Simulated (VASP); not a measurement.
Run report: ZrC, geometry relaxation (part 2 of 2)

Continued. System: ZrC (2 atoms in the cell). Method: Kohn-Sham DFT of a periodic cell, PBE, VASP PAW PBE potentials, recommended, no spin polarisation (VASP 6.6.1); cutoff 200 eV, 16×16×16 k-mesh, Gaussian smearing of 0.1 eV. The structure derives from an entry of the Crystallography Open Database.

Geometry of the input (Å; fractional positions):
```
0.0000  2.2788  2.2788
2.2788  -0.0000  2.2788
2.2788  2.2788  0.0000
Zr 0.5000  0.5000  0.5000
C  0.0000  0.0000  0.0000
```

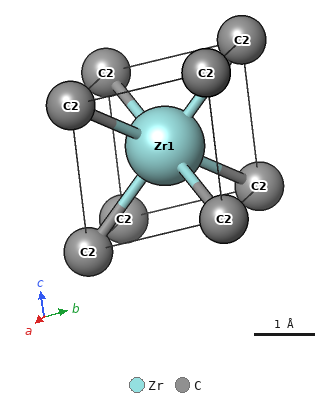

The geometry at step 2, counting from 0 (ball-and-stick view of the cell of the calculation, seen slightly off an axis; atoms are numbered from 1 in the order of the input).

## Parts of OUTCAR, continued
```
   k-points           NKPTS =    145   k-points in BZ     NKDIM =    145   number of bands    NBANDS=     12
   number of dos      NEDOS =    301   number of ions     NIONS =      2
   total plane-waves  NPLWV =   4096
   dimension x,y,z NGX =    16 NGY =   16 NGZ =   16
   dimension x,y,z NGXF=    32 NGYF=   32 NGZF=   32
   ions per type =               1   1
   NGX,Y,Z   is equivalent  to a cutoff of   8.25,  8.25,  8.25 a.u.
   NGXF,Y,Z  is equivalent  to a cutoff of  16.51, 16.51, 16.51 a.u.
 SYSTEM =  unknown system
   PREC   = accura    normal or accurate (medium, high low for compatibility)
   ISTART =      0    job   : 0-new  1-cont  2-samecut
   ICHARG =      2    charge: 1-file 2-atom 10-const
   ISPIN  =      1    spin polarized calculation?
   LNONCOLLINEAR =      F non collinear calculations
   LSORBIT =      F    spin-orbit coupling
   LASPH  =      T    aspherical Exc in radial PAW
   ENCUT  =  200.0 eV  14.70 Ry    3.83 a.u.   3.72  3.72  3.72*2*pi/ulx,y,z
   NELM   =     60;   NELMIN=  2; NELMDL= -5     # of ELM steps
   EDIFF  = 0.1E-06   stopping-criterion for ELM
   LREAL  =      F    real-space projection
   EDIFFG = -.2E-02   stopping-criterion for IOM
   NSW    =     80    number of steps for IOM
   IBRION =      2    ionic relax: 0-MD 1-quasi-New 2-CG
   NFREE  =      1    steps in history (QN), initial steepest desc. (CG)
   ISIF   =      3    stress and relaxation
   ISYM   =      2    0-nonsym 1-usesym 2-fastsym
   POTIM  = 0.5000    time-step for ionic-motion
   TEBEG  =    0.0;   TEEND  =   0.0 temperature during run
   PSTRESS=    0.0 pullay stress
   NELECT =      16.0000    total number of electrons
   NUPDOWN=      -1.0000    fix difference up-down
   EMIN   =  10.00;   EMAX   =-10.00  energy-range for DOS
   EFERMI =   0.00;   METHOD = LEGACY
   ISMEAR =     0;   SIGMA  =   0.10  broadening in eV -4-tet -1-fermi 0-gaus
   EFERMI_NEDOS =   21; number of points for ismear=-14 and -15
   IALGO  =     68    algorithm
   IMIX   =      4    mixing-type and parameters
     AMIX     =   0.40;   BMIX     =  1.00
     AMIX_MAG =   1.60;   BMIX_MAG =  1.00
  volume/ion in A,a.u.               =      11.83        79.86
  Fermi-wavevector in a.u.,A,eV,Ry     =   1.436822  2.715200 28.088643  2.064457
  Thomas-Fermi vector in A             =   2.555968
   LORBIT       =      0    0 simple, 1 ext, 2 COOP (PROOUT), +10 PAW based schemes
   GGA     = PE    functional components
   LHFCALC =     F    Hartree Fock is set to
   AEXX    =    0.0000 exact exchange contribution
   IVDW    =     0    specifies the selected vdW correction
   LEPSILON=     F    determine dielectric tensor
   LRPA    =     F    only Hartree local field effects (RPA)
 conjugate gradient relaxation of ions
 non-spin polarized calculation
 RMM-DIIS sequential band-by-band and
 Gauss-broadening in eV      SIGMA  =   0.10
  energy-cutoff  :      200.00
  volume of cell :       23.67
 maximum number of plane-waves:       169
   NGX =  7   NGY =  7   NGZ =  7

--------------------------------------- Ionic step        1  -------------------------------------------

 number of electron      15.9999998 magnetization

 Free energy of the ion-electron system (eV)
  ---------------------------------------------------
  ext. energy  EPLUGINS =         0.00000000
  ---------------------------------------------------
  free energy    TOTEN  =       -19.34618714 eV

  energy without entropy =      -19.34496026  energy(sigma->0) =      -19.34557370

------------------------ aborting loop because EDIFF is reached ----------------------------------------

  FORCE on cell =-STRESS in cart. coord.  units (eV):
  Direction    XX          YY          ZZ          XY          YZ          ZX
  --------------------------------------------------------------------------------------
  -------------------------------------------------------------------------------------
  Total       -1.5825463     -1.5825463     -1.5825463      0.0000000      0.0000000     -0.0000000
  in kB     -107.1349787   -107.1349787   -107.1349787      0.0000000      0.0000000     -0.0000000
  external PRESSURE =    -107.1349787 kB  Pullay stress =       0.0000000 kB

 VOLUME and BASIS-vectors are now :
 -----------------------------------------------------------------------------
  energy-cutoff  :      200.00
  volume of cell :       23.67
      direct lattice vectors                 reciprocal lattice vectors
     0.000000000  2.278777407  2.278777407    -0.219415902  0.219415902  0.219415902
     2.278777407  0.000000000  2.278777407     0.219415902 -0.219415902  0.219415902
     2.278777407  2.278777407  0.000000000     0.219415902  0.219415902 -0.219415902

 POSITION                                       TOTAL-FORCE (eV/Angst)
 -----------------------------------------------------------------------------------
      2.27878      2.27878      2.27878        -0.000000      0.000000      0.000000
      0.00000      0.00000      0.00000         0.000000     -0.000000     -0.000000
 -----------------------------------------------------------------------------------
    total drift:                                0.000000      0.000000      0.000000

  FREE ENERGIE OF THE ION-ELECTRON SYSTEM (eV)
  ---------------------------------------------------
  free  energy   TOTEN  =       -19.3461871375 eV

  energy  without entropy=      -19.3449602637  energy(sigma->0) =      -19.34557370

--------------------------------------- Ionic step        2  -------------------------------------------

 number of electron      15.9999998 magnetization

------------------------ aborting loop because EDIFF is reached ----------------------------------------

  FORCE on cell =-STRESS in cart. coord.  units (eV):
  Direction    XX          YY          ZZ          XY          YZ          ZX
  --------------------------------------------------------------------------------------
  -------------------------------------------------------------------------------------
  Total        6.0242225      6.0242225      6.0242225     -0.0000000      0.0000000      0.0000000
  in kB      458.3372319    458.3372319    458.3372319     -0.0000000      0.0000000      0.0000000
  external PRESSURE =     458.3372319 kB  Pullay stress =       0.0000000 kB

 VOLUME and BASIS-vectors are now :
 -----------------------------------------------------------------------------
  energy-cutoff  :      200.00
  volume of cell :       21.06
      direct lattice vectors                 reciprocal lattice vectors
     0.000000000  2.191789372  2.191789372    -0.228124110  0.228124110  0.228124110
     2.191789372  0.000000000  2.191789372     0.228124110 -0.228124110  0.228124110
     2.191789372  2.191789372  0.000000000     0.228124110  0.228124110 -0.228124110

 POSITION                                       TOTAL-FORCE (eV/Angst)
 -----------------------------------------------------------------------------------
      2.19179      2.19179      2.19179         0.000000      0.000000     -0.000000
      0.00000      2.19179      2.19179        -0.000000     -0.000000      0.000000
 -----------------------------------------------------------------------------------
    total drift:                                0.000000      0.000000      0.000000

  FREE ENERGIE OF THE ION-ELECTRON SYSTEM (eV)
  ---------------------------------------------------
  free  energy   TOTEN  =       -19.0899042785 eV

  energy  without entropy=      -19.0886340156  energy(sigma->0) =      -19.08926915

--------------------------------------- Ionic step        3  -------------------------------------------

 number of electron      15.9999999 magnetization

------------------------ aborting loop because EDIFF is reached ----------------------------------------

  FORCE on cell =-STRESS in cart. coord.  units (eV):
  Direction    XX          YY          ZZ          XY          YZ          ZX
  --------------------------------------------------------------------------------------
  -------------------------------------------------------------------------------------
  Total       -0.0608555     -0.0608555     -0.0608555      0.0000000      0.0000000     -0.0000000
  in kB       -4.2184513     -4.2184513     -4.2184513      0.0000000      0.0000000     -0.0000000
  external PRESSURE =      -4.2184513 kB  Pullay stress =       0.0000000 kB

 VOLUME and BASIS-vectors are now :
 -----------------------------------------------------------------------------
  energy-cutoff  :      200.00
  volume of cell :       23.11
      direct lattice vectors                 reciprocal lattice vectors
     0.000000000  2.260871401  2.260871401    -0.221153667  0.221153667  0.221153667
     2.260871401  0.000000000  2.260871401     0.221153667 -0.221153667  0.221153667
     2.260871401  2.260871401  0.000000000     0.221153667  0.221153667 -0.221153667

 POSITION                                       TOTAL-FORCE (eV/Angst)
 -----------------------------------------------------------------------------------
      2.26087      2.26087      2.26087        -0.000000      0.000000      0.000000
      0.00000      0.00000      0.00000         0.000000     -0.000000     -0.000000
 -----------------------------------------------------------------------------------
    total drift:                                0.000000      0.000000      0.000000

  FREE ENERGIE OF THE ION-ELECTRON SYSTEM (eV)
  ---------------------------------------------------
  free  energy   TOTEN  =       -19.3656610087 eV

  energy  without entropy=      -19.3644285521  energy(sigma->0) =      -19.36504478

--------------------------------------- Ionic step        4  -------------------------------------------

 number of electron      16.0000000 magnetization

 Free energy of the ion-electron system (eV)
  ---------------------------------------------------
  ext. energy  EPLUGINS =         0.00000000
  ---------------------------------------------------
  free energy    TOTEN  =       -19.36569009 eV

  energy without entropy =      -19.36445672  energy(sigma->0) =      -19.36507340

 E-fermi :  11.1571     XC(G=0): -12.7295

 val. band max:       11.1392571986   @ k =   0.3750   0.3125   0.0000
 cond. band min:      11.1699073065   @ k =   0.5000   0.4375   0.0000
 fundamental gap:      0.0306501080
 Fermi energy:        11.1571069375

 k-point     1 :       0.0000    0.0000    0.0000
  band No.  band energies     occupation
      1     -36.5664      2.00000
      2     -14.1810      2.00000
      3     -14.1810      2.00000
      4     -14.1810      2.00000
      5      -0.8838      2.00000
      6      12.0320      0.00000
      7      12.0320      0.00000
      8      12.0320      0.00000
      9      12.2097      0.00000
     10      12.2097      0.00000
     11      12.2097      0.00000
     12      14.2363      0.00000

 k-point     2 :       0.0625    0.0000    0.0000
  band No.  band energies     occupation
      1     -36.5596      2.00000
      2     -14.2141      2.00000
      3     -14.1717      2.00000
      4     -14.1717      2.00000
      5      -0.7665      2.00000
      6      11.2659      0.12383
      7      11.4674      0.00001
      8      11.4674      0.00001
      9      12.4727      0.00000
     10      12.4727      0.00000
     11      12.8994      0.00000
     12      14.8177      0.00000

 k-point     3 :       0.1250    0.0000    0.0000
  band No.  band energies     occupation
      1     -36.5410      2.00000
      2     -14.3709      2.00000
      3     -14.1737      2.00000
      4     -14.1737      2.00000
      5      -0.4501      2.00000
      6      10.2527      2.00000
      7      10.6320      2.00000
      8      10.6320      2.00000
      9      12.8236      0.00000
     10      12.8236      0.00000
     11      13.3760      0.00000
     12      16.0273      0.00000

 k-point     4 :       0.1875    0.0000    0.0000
  band No.  band energies     occupation
      1     -36.5131      2.00000
      2     -14.5960      2.00000
      3     -14.1963      2.00000
      4     -14.1963      2.00000
      5       0.0264      2.00000
      6       9.1753      2.00000
      7       9.7919      2.00000
      8       9.7919      2.00000
      9      13.3076      0.00000
     10      13.3076      0.00000
     11      13.7566      0.00000
     12      17.4124      0.00000

 k-point     5 :       0.2500    0.0000    0.0000
  band No.  band energies     occupation
      1     -36.4801      2.00000
      2     -14.8394      2.00000
      3     -14.2197      2.00000
      4     -14.2197      2.00000
      5       0.6214      2.00000
      6       8.1480      2.00000
      7       9.0731      2.00000
      8       9.0731      2.00000
      9      13.9455      0.00000
     10      13.9455      0.00000
     11      14.1891      0.00000
     12      18.8709      0.00000

 [... the levels of 18 k-points are left out ...]

 k-point    24 :      -0.0625    0.0625    0.0000
  band No.  band energies     occupation
      1     -36.5491      2.00000
      2     -14.2925      2.00000
      3     -14.2102      2.00000
      4     -14.1665      2.00000
      5      -0.5925      2.00000
      6      10.6533      2.00000
      7      10.8448      1.99999
      8      10.9669      1.99286
      9      12.3759      0.00000
     10      13.1350      0.00000
     11      13.1865      0.00000
     12      14.9688      0.00000

 [... further k-points ...]

------------------------ aborting loop because EDIFF is reached ----------------------------------------

  FORCE on cell =-STRESS in cart. coord.  units (eV):
  Direction    XX          YY          ZZ          XY          YZ          ZX
  --------------------------------------------------------------------------------------
  -------------------------------------------------------------------------------------
  Total       -0.0020267     -0.0020267     -0.0020267      0.0000000      0.0000000     -0.0000000
  in kB       -0.1406165     -0.1406165     -0.1406165      0.0000000      0.0000000     -0.0000000
  external PRESSURE =      -0.1406165 kB  Pullay stress =       0.0000000 kB

 VOLUME and BASIS-vectors are now :
 -----------------------------------------------------------------------------
  energy-cutoff  :      200.00
  volume of cell :       23.09
      direct lattice vectors                 reciprocal lattice vectors
     0.000000000  2.260180527  2.260180527    -0.221221267  0.221221267  0.221221267
     2.260180527  0.000000000  2.260180527     0.221221267 -0.221221267  0.221221267
     2.260180527  2.260180527  0.000000000     0.221221267  0.221221267 -0.221221267

 POSITION                                       TOTAL-FORCE (eV/Angst)
 -----------------------------------------------------------------------------------
      2.26018      2.26018      2.26018         0.000000      0.000000     -0.000000
      0.00000      2.26018      2.26018        -0.000000     -0.000000      0.000000
 -----------------------------------------------------------------------------------
    total drift:                                0.000000      0.000000      0.000000

  FREE ENERGIE OF THE ION-ELECTRON SYSTEM (eV)
  ---------------------------------------------------
  free  energy   TOTEN  =       -19.3656900888 eV

  energy  without entropy=      -19.3644567160  energy(sigma->0) =      -19.36507340

 reached required accuracy - stopping structural energy minimisation
```

## CONTCAR
```
ZrC
   1.00000000000000
     0.0000000000000000    2.2601805268475066    2.2601805268475066
     2.2601805268475066    0.0000000000000000    2.2601805268475066
     2.2601805268475066    2.2601805268475066    0.0000000000000000
  Zr              C
     1     1
Direct
     0.5000000000000000    0.5000000000000000    0.5000000000000000
     1.0000000000000000    0.0000000000000000    0.0000000000000000

  0.00000000E+00  0.00000000E+00  0.00000000E+00
  0.00000000E+00  0.00000000E+00  0.00000000E+00
```

## Trajectory as extended XYZ (Å, eV, eV/Å), 4 frames, from step=0 to step=3
```
2
Lattice="0.0000 2.2788 2.2788 2.2788 0.0000 2.2788 2.2788 2.2788 0.0000" Properties=species:S:1:pos:R:3:forces:R:3 step=0 energy=-19.34619
Zr    2.2788    2.2788    2.2788    0.0000   0.0000   0.0000
C     0.0000    0.0000    0.0000    0.0000   0.0000   0.0000
2
Lattice="0.0000 2.1918 2.1918 2.1918 0.0000 2.1918 2.1918 2.1918 0.0000" Properties=species:S:1:pos:R:3:forces:R:3 step=1 energy=-19.08990
Zr    2.1918    2.1918    2.1918    0.0000   0.0000   0.0000
C     0.0000    2.1918    2.1918    0.0000   0.0000   0.0000
2
Lattice="0.0000 2.2609 2.2609 2.2609 0.0000 2.2609 2.2609 2.2609 0.0000" Properties=species:S:1:pos:R:3:forces:R:3 step=2 energy=-19.36566
Zr    2.2609    2.2609    2.2609    0.0000   0.0000   0.0000
C     0.0000    0.0000    0.0000    0.0000   0.0000   0.0000
2
Lattice="0.0000 2.2602 2.2602 2.2602 0.0000 2.2602 2.2602 2.2602 0.0000" Properties=species:S:1:pos:R:3:forces:R:3 step=3 energy=-19.36569
Zr    2.2602    2.2602    2.2602    0.0000   0.0000   0.0000
C     0.0000    2.2602    2.2602    0.0000   0.0000   0.0000
```

## Summary

- outcome: converged
- space group (tolerance 0.01 Å): Fm-3m (225)
- electrons treated: 16
- free energy: −19.3657 eV
- Fermi energy: 11.157 eV
- gap on the k-point mesh: none (metallic)
- pressure: −0.01 GPa
- final volume: 23.09 Å³
- largest force (length of the vector) at the end: under 0.001 eV/Å
- final cell: a = 3.196 Å, b = 3.196 Å, c = 3.196 Å, α = 60.00°, β = 60.00°, γ = 60.00°
- hardware: 1 thread of Intel Xeon (Sapphire Rapids), 64 GiB of memory available, shared host
- wall time: 37 s
- peak memory: 0.13 GiB

A closer look at the VASP input:

A setting needs another look in the VASP run above. ENCUT = 200 eV lies below the default cutoff (ENMAX) of the C potential. An incomplete basis shows most in the stress, where it acts as a false pressure (Pulay stress), and so also in a relaxed cell. The usual choice for stresses is about 1.3 times the largest ENMAX.

The run was repeated with this line in the INCAR, all else as before:

```
ENCUT = 520
```

|  | first run | second run |
| --- | --- | --- |
| relaxed volume per atom (Å³) | 11.55 | 13.07 |
| relaxed length of the first cell vector (Å) | 3.196 | 3.331 |

With the change the relaxed volume per atom grows by 1.52 Å³ (13 %). As far as this setting goes, the second run's values are the better ones. But the second run ends far from its input cell, whose plane waves it kept, so it should be relaxed again from there. The other settings and the input cell are as before, and weren't tested.

Both runs used VASP 6.6.1, the later one in a build with local bug fixes that don't change this comparison. The second took 187 s on one core of an Intel Xeon 6975P-C, on a shared host.

The calculation was launched with:

```sh
cat potpaw_PBE.64/Zr_sv/POTCAR potpaw_PBE.64/C/POTCAR > POTCAR
mpirun -np 1 vasp_std > vasp.out
```
